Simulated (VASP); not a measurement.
# Cu2O (Cuprite): GW quasiparticle gap

Wanted: how far GW moves the Kohn-Sham levels of Cu2O (Cuprite). The cell has space group Pn-3m. The start is a cell from a database of measured crystal structures.

Method: LDA, no spin polarisation; plane waves and PAW (Cu_GW, O_GW), in the first sound run; inputs show where later runs differ, in VASP 6.6.1.

The experiments to compare with:

For Cu2O, cuprite (literature value for bulk), “Importance of surface oxygen vacancies for ultrafast hot carrier relaxation and transport in Cu2O” (2021, arxiv:2103.03167) quotes earlier work: band gap (direct band gap, experimental column) 2.17 eV.

Report form: the programs' logs are mostly left out.

The database entry behind the starting cell differs from later determinations by our own check (0.1 to 0.3 % short, probably kX units), so it need not match the best structure at ambient conditions.

## Step 1: The structure

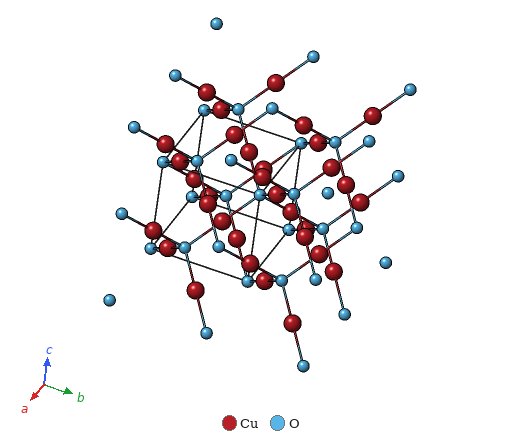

Start, viewed from a free direction; copper red, oxygen blue. 2×2×2 cells are drawn. Bonds to atoms that aren't drawn are left out. Some periodic images of atoms are drawn too.

Coordinates:

```
Cu O
1.0
     4.26000    0.00000    0.00000
     0.00000    4.26000    0.00000
     0.00000    0.00000    4.26000
Cu O
4 2
Direct
  0.25000 0.25000 0.25000
  0.25000 0.75000 0.75000
  0.75000 0.75000 0.25000
  0.75000 0.25000 0.75000
  0.00000 0.00000 0.00000
  0.50000 0.50000 0.50000
```

## Step 2: Ground state

The orbitals come from a self-consistent LDA run with a tight EDIFF and a narrow smearing. KPOINTS_OPT adds the bands along a path, which shows whether the mesh holds the band edges.

INCAR

```
SYSTEM = Cu2O
PREC = Accurate
ENCUT = 440
EDIFF = 1E-08
NELM = 100
ISMEAR = 0
SIGMA = 0.01
LREAL = .FALSE.
ALGO = Normal
GGA = CA
NBANDS = 34
LORBIT = 11
LWAVE = .TRUE.
LCHARG = .FALSE.
KPAR = 8
```

POSCAR

```
Cu2O
1.0
    4.2600000000      0.0000000000      0.0000000000
    0.0000000000      4.2600000000      0.0000000000
    0.0000000000      0.0000000000      4.2600000000
Cu O
4 2
Direct
    0.2500000000      0.2500000000      0.2500000000
    0.2500000000      0.7500000000      0.7500000000
    0.7500000000      0.7500000000      0.2500000000
    0.7500000000      0.2500000000      0.7500000000
    0.0000000000      0.0000000000      0.0000000000
    0.5000000000      0.5000000000      0.5000000000
```

KPOINTS

```
Automatic mesh
0
Gamma
4 4 4
0 0 0
```

KPOINTS_OPT

```
Line mode
12
Line-mode
Reciprocal
  0.00000000   0.00000000   0.00000000 GAMMA
  0.00000000   0.50000000   0.00000000 X

  0.00000000   0.50000000   0.00000000 X
  0.50000000   0.50000000   0.00000000 M

  0.50000000   0.50000000   0.00000000 M
  0.00000000   0.00000000   0.00000000 GAMMA

  0.00000000   0.00000000   0.00000000 GAMMA
  0.50000000   0.50000000   0.50000000 R

  0.50000000   0.50000000   0.50000000 R
  0.00000000   0.50000000   0.00000000 X

  0.50000000   0.50000000   0.00000000 M
  0.50000000   0.50000000   0.50000000 R
```

PAW data sets: Cu_GW and O_GW (LDA family, release 64).

Run with:

```sh
mpirun -np 8 vasp_std
```

Run time: 25 s. Hardware: 8 MPI ranks of Intel Xeon Platinum 8259CL at 2.50GHz (Skylake/Cascade Lake), shared host; peak memory 1.4 GiB; 3.1 min of CPU time.

Numbers from this step:

```
free energy (TOTEN)               : -32.63 eV
Fermi energy                      : 3.179 eV
pressure                          : -10.29 GPa
least gap on mesh and path        : 0.5421 eV
least direct gap on mesh and path : 0.5421 eV
```

The highest empty bands on the path are converged less tightly, to about 0.1 eV. The electronic bands at the labelled points (eV, zero at the valence-band top; v1 is the highest filled band, c1 the lowest empty one):

```
    point     v4     v3     v2     v1    c1    c2    c3    c4
        Γ  -1.56   0.00   0.00   0.00  0.54  1.22  1.22  7.88
        X  -1.18  -1.18  -0.41  -0.41  2.27  2.27  4.22  4.22
        M  -1.20  -1.20  -0.67  -0.67  1.91  1.91  3.85  3.85
        Γ  -1.56   0.00   0.00   0.00  0.54  1.22  1.22  7.88
        R  -1.02  -0.57  -0.57  -0.57  2.44  2.44  2.44  4.86
        X  -1.18  -1.18  -0.41  -0.41  2.27  2.27  4.22  4.22
jump to M  -1.20  -1.20  -0.67  -0.67  1.91  1.91  3.85  3.85
        R  -1.02  -0.57  -0.57  -0.57  2.44  2.44  2.44  4.86
```

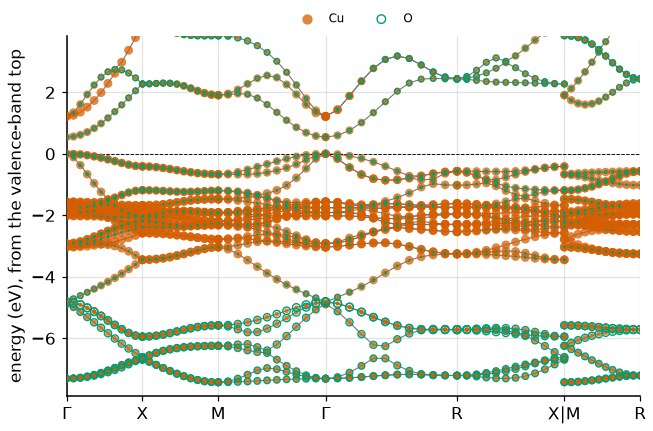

Electronic bands along the path; dots are coloured as in the legend, and their area grows with the weight.

The cell has a gap of 0.542 eV on mesh and path and a pressure of -10.3 GPa, which holds the misfit of the given cell and coordinates with this functional, and any error of cutoff, mesh and data sets.

## Step 3: Empty bands, functional LDA

The next step needs empty bands that the ground-state run didn't converge, so the Hamiltonian is diagonalised exactly for NBANDS bands, in a single step. LOPTICS writes the k-derivatives of the orbitals (WAVEDER), which give the long-wavelength limit of the screening.

INCAR

```
SYSTEM = Cu2O
PREC = Accurate
ENCUT = 440
ISMEAR = 0
SIGMA = 0.01
LREAL = .FALSE.
GGA = CA
NBANDS = 504
ALGO = Exact
NELM = 1
LWAVE = .TRUE.
LCHARG = .FALSE.
LOPTICS = .TRUE.
NEDOS = 1000
CSHIFT = 0.1
```

POSCAR is that of step 2.

KPOINTS is that of step 2.

Run with:

```sh
mpirun -np 8 vasp_std
```

It took 18 s on 8 MPI ranks; peak memory 1.9 GiB.

WAVECAR now holds 504 bands for 56 electrons. Its independent-particle dielectric tensor has xx, yy, zz = 11.8, 11.8, 11.8 on this mesh, which isn't tested for convergence in mesh or bands and lacks local fields.

## Step 4: evGW0

This step: evGW0 on LDA, no spin polarisation; plane waves and PAW (Cu_GW, O_GW) (VASP 6.6.1).

The lowest NBANDSGW levels in G are updated for four passes while W stays fixed, so the result depends less on the starting levels.

INCAR

```
SYSTEM = Cu2O
PREC = Accurate
ENCUT = 440
ISMEAR = 0
SIGMA = 0.01
LREAL = .FALSE.
GGA = CA
NBANDS = 504
ALGO = EVGW0
NELMGW = 4
ENCUTGW = 200
NOMEGA = 48
PRECFOCK = Fast
NBANDSGW = 40
LWAVE = .FALSE.
LCHARG = .FALSE.
```

POSCAR is that of step 3.

KPOINTS is that of step 3.

Run with:

```sh
mpirun -np 8 vasp_std
```

Run time: 29 min. Hardware: 8 MPI ranks; peak memory 4.2 GiB; 3.9 h of CPU time.

This step gave:

```yaml
quasiparticle_gap_on_the_mesh: 1.673 eV
smallest_direct_quasiparticle_gap_on_the_mesh: 1.673 eV
gap_of_the_starting_orbitals_on_the_mesh: 0.5421 eV
```

QP gap by iteration, by row:

```
iteration  gap (eV)  direct gap (eV)
        1     1.475            1.475
        2     1.634            1.634
        3     1.665            1.665
        4     1.673            1.673
```

GW takes the gap from 0.542 to 1.673 eV. The last pass still moved it by +7 meV. The value holds for 504 bands, ENCUTGW = 200 eV and this mesh, and isn't shown to be converged in them. VASP warns that the automatic setting of its frequency mesh failed and advises more k points, so the value is in doubt.

## Step 5: Orbitals for another starting point

This step: LDA, no spin polarisation; plane waves and PAW (Cu_GW, O_GW) (VASP 6.6.1).

A hybrid converges faster from good orbitals, so a cheap LDA run writes WAVECAR first.

INCAR

```
SYSTEM = Cu2O
PREC = Accurate
ENCUT = 440
EDIFF = 1E-05
NELM = 100
ISMEAR = 0
SIGMA = 0.01
LREAL = .FALSE.
ALGO = Normal
GGA = CA
NBANDS = 34
LORBIT = 11
LWAVE = .TRUE.
LCHARG = .FALSE.
KPAR = 8
```

POSCAR is that of step 4.

KPOINTS is that of step 4.

Run with:

```sh
mpirun -np 8 vasp_std
```

Wall time 5.6 s (8 MPI ranks); peak memory 1.2 GiB.

The gap is read at the computed k points alone, so it is an upper bound if they miss the band edges.

A gap read on the k-mesh alone can miss the band edges.

Numbers from this step:

| Property | Result |
| --- | --- |
| pressure | -10.19 GPa |
| gap on the k-mesh | 0.5421 eV |
| least direct gap on the k-mesh | 0.5421 eV |

## Step 6: Another starting point

This step: HSE06, no spin polarisation; plane waves and PAW (Cu_GW, O_GW) (VASP 6.6.1).

To see how much the result owes to its start, the ground state is made again with HSE06. EDIFF is tight for accurate orbitals, and a narrow smearing avoids fractional occupations.

INCAR

```
SYSTEM = Cu2O
PREC = Accurate
ENCUT = 440
EDIFF = 1E-08
NELM = 100
ISMEAR = 0
SIGMA = 0.01
LREAL = .FALSE.
ALGO = Normal
LHFCALC = .TRUE.
AEXX = 0.25
GGA = PE
HFSCREEN = 0.2
LASPH = .TRUE.
NBANDS = 34
PRECFOCK = Fast
LORBIT = 11
LWAVE = .TRUE.
LCHARG = .FALSE.
KPAR = 8
```

POSCAR is that of step 5.

KPOINTS is that of step 5.

The WAVECAR or CHGCAR of an earlier step is read.

Run with:

```sh
mpirun -np 8 vasp_std
```

It took 6.9 min on 8 MPI ranks; peak memory 2.2 GiB.

The PAW data sets were made with LDA, a small mismatch for this functional.

This step gave:

- free energy (TOTEN): -31.73 eV
- Fermi energy: 2.518 eV
- gap on the k-mesh: 2.032 eV
- least direct gap on the k-mesh: 2.032 eV

## Step 7: Empty bands, functional HSE06

INCAR

```
SYSTEM = Cu2O
PREC = Accurate
ENCUT = 440
ISMEAR = 0
SIGMA = 0.01
LREAL = .FALSE.
LHFCALC = .TRUE.
AEXX = 0.25
GGA = PE
HFSCREEN = 0.2
LASPH = .TRUE.
NBANDS = 504
PRECFOCK = Fast
ALGO = Exact
NELM = 1
LWAVE = .TRUE.
LCHARG = .FALSE.
LOPTICS = .TRUE.
NEDOS = 1000
CSHIFT = 0.1
```

POSCAR is that of step 6.

KPOINTS is that of step 6.

The WAVECAR or CHGCAR of an earlier step is read.

Run with:

```sh
mpirun -np 8 vasp_std
```

It took 17 min on 8 MPI ranks; peak memory 3.1 GiB.

## Step 8: G0W0

This step: G0W0 on HSE06, no spin polarisation; plane waves and PAW (Cu_GW, O_GW) (VASP 6.6.1).

G0W0 keeps orbitals and screening fixed and shifts each of the lowest NBANDSGW levels once.

INCAR

```
SYSTEM = Cu2O
PREC = Accurate
ENCUT = 440
ISMEAR = 0
SIGMA = 0.01
LREAL = .FALSE.
LHFCALC = .TRUE.
AEXX = 0.25
GGA = PE
HFSCREEN = 0.2
LASPH = .TRUE.
NBANDS = 504
PRECFOCK = Fast
ALGO = EVGW0
NELMGW = 1
ENCUTGW = 200
NOMEGA = 48
NBANDSGW = 40
LWAVE = .FALSE.
LCHARG = .FALSE.
```

POSCAR is that of step 7.

KPOINTS is that of step 7.

The run starts from files that an earlier step left in the folder.

Run with:

```sh
mpirun -np 8 vasp_std
```

Run time: 7.5 min. Hardware: 8 MPI ranks; peak memory 5 GiB.

This step gave:

```yaml
quasiparticle_gap_on_the_mesh: 2.101 eV
smallest_direct_quasiparticle_gap_on_the_mesh: 2.101 eV
gap_of_the_starting_orbitals_on_the_mesh: 2.032 eV
```

GW takes the gap from 2.032 to 2.101 eV. That is +625 meV against the one-shot pass on LDA. The band edges change places after GW: the least gap now runs from band 26 at Γ to band 30 at Γ, while the states that bound the starting gap (band 26 at Γ, band 29 at Γ) lie 2.355 eV apart. The value holds for 504 bands, ENCUTGW = 200 eV and this mesh, and isn't shown to be converged in them.

## Step 9: Summary

This step: GW series: evGW0 on LDA, G0W0 on HSE06; plane waves and PAW (VASP 6.6.1).

This step runs nothing: it gathers the runs above.

Cost is wall time times ranks on a shared host, with the step that makes the empty bands. GW runs:

```
        level  bands  ENCUTGW (eV)  NOMEGA  k mesh  starting gap (eV)  quasiparticle gap (eV)  direct gap (eV)  cost (core minutes)
 evGW0 on LDA    504           200      48   4x4x4             0.5421                   1.673            1.673                236.6
G0W0 on HSE06    504           200      48   4x4x4              2.032                     2.1              2.1                  194
```

## Step 10: Results

```yaml
evgw0_on_lda_504_bands_encutgw_200_ev_nomega_48_mesh_4x4x4: 0.542 → 1.673 eV
g0w0_on_hse06_504_bands_encutgw_200_ev_nomega_48_mesh_4x4x4: 2.032 → 2.101 eV
```

In words: evGW0 gives a quasiparticle gap of 1.673 eV on the mesh, 1.13 eV over the LDA gap on the same mesh. On mesh and path the starting valence top lies at Γ and the conduction bottom at Γ, so the starting gap is direct. Both points lie on the GW mesh. Over the final values of the levels run here the gap spans 1.67 to 2.10 eV. In evGW0 the first pass, which is the one-shot result, gives 1.475 eV and pass 4 gives 1.673 eV; the last pass changed the gap by +7 meV, so the loop is converged. One-shot gaps: 1.475 eV from LDA and 2.100 eV from HSE06. The starting gaps span 1.49 eV and the one-shot gaps 0.63 eV. Bands, response cutoff and mesh weren't tested for convergence. In the run G0W0 on HSE06 with 504 bands, ENCUTGW 200 eV and the 4×4×4 mesh, the band edges change places after GW: the least gap now runs from band 26 at Γ to band 30 at Γ, while the states that bound the starting gap (band 26 at Γ, band 29 at Γ) lie 2.355 eV apart. In Cu_GW the d shell is in the valence without all the semicore s and p states of the same shell; those stay frozen in the core, and how far that moves the GW gap wasn't tested here. The given cell is kept, although it stands at -10.3 GPa at LDA and ENCUT = 440 eV, which holds the mismatch of the given cell with this functional and any basis-set error. VASP warned that the automatic setting of its frequency mesh failed, and advised more k points, in evGW0 on LDA (1 of 2 runs). Those values are in doubt. Not tabulated here, as repeats of values shown or as unfit to read for their mesh, reference level or band range: eps2 curves (empty bands); eps1 curves and static values (empty bands); gaps (empty bands).

Computed beside measured:

| quantity | measured | LDA | evGW0 on LDA | HSE06 | G0W0 on HSE06 |
| --- | --- | --- | --- | --- | --- |
| band gap (direct gap) (eV) | 2.17 | 0.54 (-1.63 eV) | 1.67 (-0.50 eV) | 2.03 (-0.14 eV) | 2.10 (-0.07 eV) |

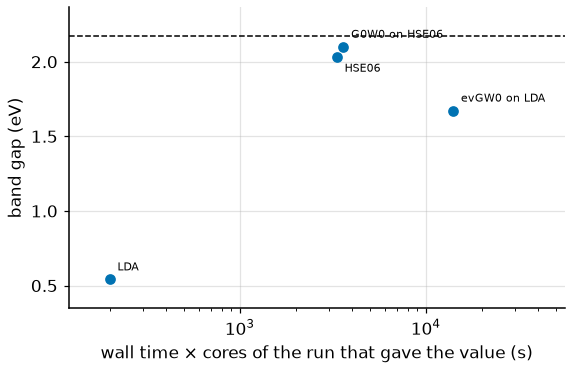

The band gap by level, against the cost of each run; the dashed line is the measured value.

Measured values from arxiv:2103.03167 (2021).

How well it matches: The band gap is off by -0.50 eV at evGW0 on LDA: a clear miss. Of the levels listed, nearest comes G0W0 on HSE06 (-0.07 eV). Zero-point and thermal motion shift the measured gap.

## Going back to the frequency grid

The log of the run of step 4 holds a warning that should have been acted on:

```text
 -----------------------------------------------------------------------------
|                                                                             |
|           W    W    AA    RRRRR   N    N  II  N    N   GGGG   !!!           |
|           W    W   A  A   R    R  NN   N  II  NN   N  G    G  !!!           |
|           W    W  A    A  R    R  N N  N  II  N N  N  G       !!!           |
|           W WW W  AAAAAA  RRRRR   N  N N  II  N  N N  G  GGG   !            |
|           WW  WW  A    A  R   R   N   NN  II  N   NN  G    G                |
|           W    W  A    A  R    R  N    N  II  N    N   GGGG   !!!           |
|                                                                             |
|     Automatic setting of frequency mesh for GW failed. Frequency mesh       |
|     properly not suitable for determining QP energies. Consider             |
|     increasing number of kpoints.                                           |
|                                                                             |
 -----------------------------------------------------------------------------
```

NOMEGA = 48 has to cover frequencies up to 227 eV, and near 10 eV its points are 0.61 eV apart. Its first step, 0.30 eV, is too large beside a starting gap of 0.54 eV. The warning suggests more k points, but the grid itself can be refined on the same mesh. A coarse grid also brings a wide broadening, because the default CSHIFT goes as OMEGAMAX/NOMEGA, and that shifts the quasiparticle levels.

The cure is more frequencies, with the end of the grid's dense part (OMEGAMAX) set by hand. CSHIFT is fixed as well, or the broadening would change with every grid. After a fresh ground state and empty bands, the GW step runs with these changes:

```diff
-NOMEGA = 48
+NOMEGA = 384
+MAXMEM = 1400
+OMEGAMAX = 30
+CSHIFT = 0.2
```

MAXMEM only caps each rank's memory. Started by `mpirun -np 28 vasp_std`, it gives these band edges in OUTCAR:

```text
 k-point   1 :       0.0000    0.0000    0.0000
  band No. old QP-enery  QP-energies   sigma(KS)   T+V_ion+V_H  V^pw_x(r,r')   Z            occupation Imag(sigma)
    ...
     28       2.7361       2.7295     -20.2188      22.9448     -26.2763       0.6547       2.0000       0.0482
     29       4.3494       4.3502     -18.2767      22.6273     -16.7012       0.6793       0.0000      -0.0621
```

One finer run alone wouldn't show convergence, so it is part of a series:

| run | NOMEGA | OMEGAMAX (eV) | CSHIFT (eV) | spacing near 10 eV (eV) | grid warning | gap (eV) | wall time |
| --- | --- | --- | --- | --- | --- | --- | --- |
| first run | 48 | default | default | 0.61 | yes | 1.673 | 29 min |
| the same again | 48 | default | default | 0.61 | yes | 1.672 | 18 min |
| test | 192 | 30 | 0.4 | 0.20 | no | 1.658 | 28 min |
| test | 192 | 30 | 0.2 | 0.20 | no | 1.621 | 33 min |
| rerun | 384 | 30 | 0.2 | 0.15 | no | 1.621 | 46 min |
| test | 384 | 30 | 0.1 | 0.15 | no | 1.609 | 47 min |

Doubling the grid from 192 to 384 points moves the gap by under 1 meV, and the warning is gone. Halving the broadening from 0.4 to 0.2 eV moves it by 37 meV, and halving it again by 12 meV. That leaves about 0.03 eV of doubt from the frequency integration. The first run was on 8 MPI ranks of Intel Xeon Platinum 8259CL at 2.50GHz (Skylake/Cascade Lake), shared host. The new runs used another build of VASP 6.6.1, on 28 MPI ranks of AMD EPYC (Zen 4) in a virtual machine, shared host.

Both GW runs, repeated in this way:

| run | first gap (eV) | rerun (eV) | change (eV) | NOMEGA | last doubling (eV) | wall time, on various hosts |
| --- | --- | --- | --- | --- | --- | --- |
| evGW0 on LDA (step 4) | 1.673 | 1.621 | -0.052 | 48 → 384 | 0.000 | 29 min (8 ranks) → 46 min (28 ranks) |
| G0W0 on HSE06 (step 8) | 2.101 | 2.080 | -0.021 | 48 → 384 | +0.001 | 7.5 min (8 ranks) → 13 min (14 ranks) |

The coarse grids put every gap too high, by 0.02 to 0.05 eV. The reruns' values replace them. The error isn't the same in every run: differences between these gaps change by up to 0.03 eV, so comparisons between the runs should be read from the reruns too. Any other number above that rests on the quasiparticle levels is still that of the coarse grid. Convergence in the bands, the response cutoff and the k mesh is a separate matter, which this test doesn't settle.

[Lines on the potential files, build, host, timing and source positions are cut from VASP's logs without a mark.]

[Logs are printed without paths, hosts, clocks, repeated set-up lines and the standing remarks that a program may print on its own settings, such as how far it seeks lower states.]

[Hosts, paths, dates, database ids (printed as entryN), source tags and the programs' standing remarks are cut or masked in the printed files.]

[Pressures printed for these runs are not shown converged in the cutoff: they can be off by several GPa and have the wrong sign.]

[In band tables of VASP the shares of atoms and orbitals are scaled to a sum of 1 inside the atoms' spheres.]
